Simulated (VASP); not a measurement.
# A VASP study of Calcium (PBEsol): structure first, properties next, part 3 of 3

Aim: relax Calcium, then compute properties on the relaxed cell. The start is a cell from a database of measured crystal structures.

VASP 6.6.1; PBEsol; plane waves and PAW (Ca_sv).

Still holding for the runs below: The k-mesh is coarse for a metal.

So far. Step 5 (Bands along the symmetry lines (PBEsol)): Of the bands kept, 2 cross the Fermi level on this path. The relaxed cell has a = 5.450 Å (conventional setting).

## Step 6: Total and projected DOS (PBEsol) (continued)

The density of states has structure finer than the step of the table below, so its rows give means over 2 eV, whole bins alone (the curve runs from -12.0 to 6.59 eV). Peaks (eV: height): total 0.6: 3.09, 2.8: 3.35, 4.1: 4.20, 4.6: 2.88; Ca d 0.6: 1.02, 2.8: 2.00, 4.1: 3.29, 5.4: 1.08; Ca p 0.6: 0.0713, 1.0: 0.101, 4.6: 0.0442, 5.6: 0.0463; Ca s -0.8: 0.0466, 2.9: 0.0246, 4.6: 0.0963, 5.4: 0.171.

States under -12.0 eV and over 6.6 eV are left out. Table of density of states by energy, zero at the Fermi level; means over each step; values in states/eV/cell:

```csv
energy (eV),total,Ca d,Ca p,Ca s
-6,0,0,0,0
-4,0.0835,2.5e-4,0.00115,0.00825
-2,0.460,0.0216,0.0140,0.0332
0,1.33,0.317,0.0442,0.0205
2,1.84,0.951,0.0199,0.00453
4,2.29,1.63,0.0168,0.0220
```

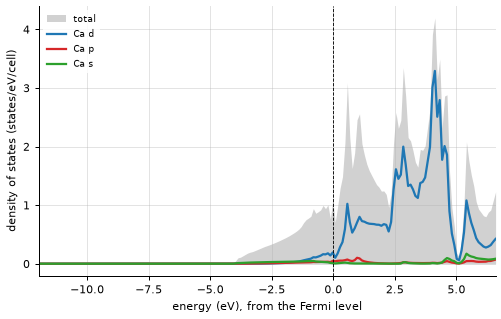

Density of states, plotted against energy.

The finer mesh and the other smearing move the Fermi level by -0.04 eV from the 6×6×6 run, a small shift, which tests the Fermi level alone.

## Step 7: Independent-particle dielectric function (PBEsol)

LOPTICS sums transitions from filled to empty bands.

The input, INCAR:

```
SYSTEM = Ca
PREC = Accurate
ENCUT = 400
EDIFF = 1E-06
NELM = 100
ISMEAR = 1
SIGMA = 0.2
LREAL = .FALSE.
ALGO = Normal
GGA = PS
NBANDS = 13
LORBIT = 11
LWAVE = .FALSE.
LCHARG = .FALSE.
KPAR = 2
LOPTICS = .TRUE.
NEDOS = 1500
CSHIFT = 0.1
```

The input, POSCAR:

```
Ca
1.0
    0.0000000000      2.7249356906      2.7249356906
    2.7249356906      0.0000000000      2.7249356906
    2.7249356906      2.7249356906      0.0000000000
Ca
1
Direct
    0.0000000000      0.0000000000      0.0000000000
```

The input, KPOINTS:

```
Automatic mesh
0
Gamma
9 9 9
0 0 0
```

The projector-augmented-wave data sets are Ca_sv (PBE family, release 64).

Run with:

```sh
> mpirun -np 2 vasp_std
```

What it wrote:

```text
[... set-up lines as in an earlier step ...]
 entering main loop
       N       E                     dE             d eps       ncg     rms          rms(c)
DAV:   1     0.602006776273E+02    0.60201E+02   -0.43535E+03   910   0.585E+02
DAV:   2    -0.810905137770E+00   -0.61012E+02   -0.59921E+02  1095   0.172E+02
DAV:   3    -0.211239789298E+01   -0.13015E+01   -0.12900E+01  1257   0.242E+01
DAV:   4    -0.214280734099E+01   -0.30409E-01   -0.30379E-01  1080   0.324E+00
DAV:   5    -0.214334954855E+01   -0.54221E-03   -0.54221E-03  1280   0.327E-01    0.227E+00
DAV:   6    -0.213574023125E+01    0.76093E-02   -0.67597E-03   965   0.837E-01    0.136E+00
DAV:   7    -0.213189893932E+01    0.38413E-02   -0.13334E-02  1015   0.116E+00    0.932E-02
DAV:   8    -0.213175165790E+01    0.14728E-03   -0.76005E-04  1040   0.233E-01    0.160E-02
DAV:   9    -0.213175369562E+01   -0.20377E-05   -0.74603E-05  1348   0.547E-02    0.768E-03
DAV:  10    -0.213175448360E+01   -0.78798E-06   -0.28322E-06  1000   0.171E-02
   1 F= -.21317545E+01 E0= -.21306268E+01  d E =-.338305E-02
 optical routines
 imaginary and real dielectric function
 recalculating local potential from charge density
 direction            1
 direction            2
 direction            3
```

It took 5.4 s on 2 MPI ranks of Intel Xeon Platinum 8488C (Sapphire Rapids), shared host; peak memory 0.3 GiB; 9.2 s of CPU time.

Parts of OUTCAR (step 7):

```text
   k-points           NKPTS =     35   k-points in BZ     NKDIM =     35   number of bands    NBANDS=     13

   NELECT =      10.0000    total number of electrons

 E-fermi :   2.0585

 k-point     1 :       0.0000    0.0000    0.0000
  band No.  band energies     occupation
      1     -39.6882      2.00000
      2     -20.6741      2.00000
      3     -20.6741      2.00000
      4     -20.6741      2.00000
      5      -2.0512      2.00000
      6       4.4381     -0.00000
      7       4.4381     -0.00000
      8       4.4381     -0.00000
      9       5.5724     -0.00000
     10       5.5724     -0.00000
    ...

  Total        0.0088154      0.0088154      0.0088154      0.0000000      0.0000000      0.0000000
  in kB        0.3490220      0.3490220      0.3490220      0.0000000      0.0000000      0.0000000
  external PRESSURE =       0.3490220 kB  Pullay stress =       0.0000000 kB

  FREE ENERGIE OF THE ION-ELECTRON SYSTEM (eV)
  ---------------------------------------------------
  free  energy   TOTEN  =        -2.1317544836 eV

  energy  without entropy=       -2.1283714380  energy(sigma->0) =       -2.13062680

 plasma frequency squared (from intraband transitions) (eV^2)
  --------------------------------------------------------------------------------------
      18.064       0.000       0.000
       0.000      18.064       0.000
       0.000       0.000      18.064

[... 8 parts as in an earlier step ...]

[... 9 further parts left out ...]
```

These are independent-particle spectra without excitons or local fields, and fine structure depends on the mesh and on CSHIFT. The intraband (Drude) part is not in this spectrum.

Numbers from this step:

```yaml
scf_cycles: 10
bands: 13
free_energy_toten: -2.132 eV
energy_at_zero_smearing: -2.131 eV
fermi_energy: 2.058 eV
pressure: 0.03490 GPa
```

The imaginary dielectric function, xx has structure finer than the step of the table below, so its rows give means over 2 eV, whole bins alone (the curve runs from 0 to 25.0 eV). Peaks (eV: height): 0.3: 56.2.

Imaginary dielectric function, xx against photon energy; means over each step:

```
photon energy (eV)  imaginary dielectric function, xx
                 2                               7.57
                 4                               2.10
                 6                               1.87
                 8                              0.318
                10                              0.126
                12                             0.0407
                14                             0.0120
                16                            0.00652
                18                            0.00737
                20                             0.0124
                22                             0.0997
```

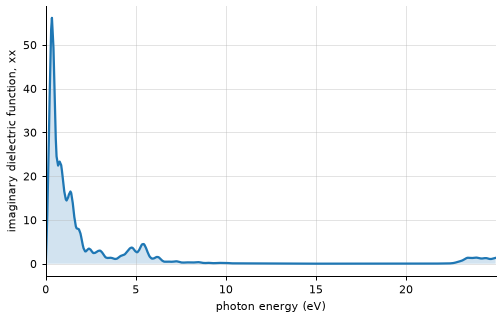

Imaginary dielectric function, xx, plotted against photon energy.

The real dielectric function, xx by photon energy:

```csv
photon energy (eV),"real dielectric function, xx"
0,65.2
2,-5.29
4,1.38
6,-0.847
8,0.182
10,0.558
12,0.816
14,0.998
16,1.14
18,1.27
20,1.45
22,1.86
24,1.68
```

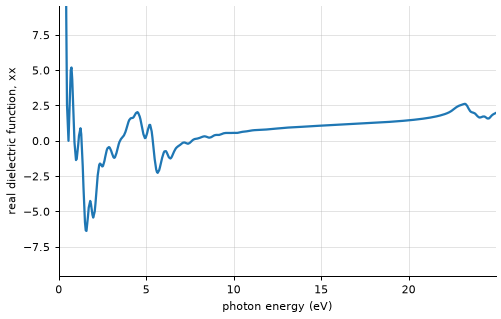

Real dielectric function, xx, plotted against photon energy. Below 1 eV the curve runs off the scale.

## Step 8: What came out

```yaml
relaxed_volume: 40.47 Å³/atom
relaxed_conventional_cell_a_b_c: 5.450, 5.450, 5.450 Å
space_group_after_relaxing_within_0p02_a: Fm-3m (No. 225)
band_gap: none, a metal
dos_at_the_fermi_level: 1.21 states/eV/cell
```

In words: With PBEsol, Calcium relaxes to 40.47 Å³/atom in space group Fm-3m (held by the symmetry of the run) and comes out as a metal. Against the listed cell the volume lies -7.3 %. Bands along the symmetry lines (PBEsol): Of the bands kept, 2 cross the Fermi level on this path. The k-sampling is coarse for a metal, so the Fermi level, pressures and the shape of the cell carry errors. No search among competing phases was made. All values are for a static lattice at zero temperature.

## Rerun: too few bands for the spectrum

The optics run in step 7 has 13 bands. The spectrum sums transitions into the empty ones among them, so it lacks absorption at energies that would need higher ones, though VASP prints it over the whole range.

Below, "first run" is the optics run in step 7. The reruns have more bands. Changes from the first run's INCAR to the rerun's:

```diff
-NBANDS = 13
+NBANDS = 48
```

Started by `mpirun -np 2 vasp_std`, the last run ends with:

```text
DAV:   8    -0.213175839228E+01    0.14447E-03   -0.19701E-04  3880   0.606E-02    0.169E-02
DAV:   9    -0.213175369941E+01    0.46929E-05   -0.26984E-05  4392   0.116E-02    0.622E-03
DAV:  10    -0.213175417702E+01   -0.47760E-06   -0.99936E-07  3864   0.368E-03
   1 F= -.21317542E+01 E0= -.21306265E+01  d E =-.338301E-02
 optical routines
 imaginary and real dielectric function
 recalculating local potential from charge density
 direction            1
 direction            2
 direction            3
```

The runs side by side:

| run | bands | mean ε2 from 4 to 8 eV | mean ε2 from 8 to 12 eV | mean ε2 from 12 to 16 eV | mean ε2 from 16 to 20 eV | wall time |
| --- | --- | --- | --- | --- | --- | --- |
| first run | 13 | 1.676 | 0.143 | 0.013 | 0.008 | 5.4 s on 2 ranks |
| the same again | 13 | 1.676 | 0.143 | 0.013 | 0.008 | 4.1 s on 2 ranks |
| test | 32 | 1.676 | 0.158 | 0.027 | 0.022 | 7.3 s on 2 ranks |
| rerun | 48 | 1.676 | 0.158 | 0.027 | 0.022 | 23 s on 2 ranks |

The last two rows agree within 0.001 in the columns without a unit, so the tabulated values have converged to about that. The first run was on 2 MPI ranks of Intel Xeon Platinum 8488C (Sapphire Rapids), shared host. The later ones used another build of VASP 6.6.1, on AMD EPYC (Zen 3 and Zen 4) in virtual machines on shared hosts, so their times compare only roughly.

The mean ε2 from 12 to 16 eV goes from 0.013 to 0.027 and the mean ε2 from 16 to 20 eV goes from 0.008 to 0.022. The first spectrum lacks absorption in those ranges, and values derived from it there, such as the loss function, don't hold.

[Lines on the potential files, build, host, timing and source positions are cut from VASP's logs without a mark.]

[Logs are printed without paths, hosts, clocks, repeated set-up lines and the standing remarks that a program may print on its own settings, such as how far it seeks lower states.]

[Hosts, paths, dates, database ids (printed as entryN), source tags and the programs' standing remarks are cut or masked in the printed files.]

[In band tables of VASP the shares of atoms and orbitals are scaled to a sum of 1 inside the atoms' spheres.]
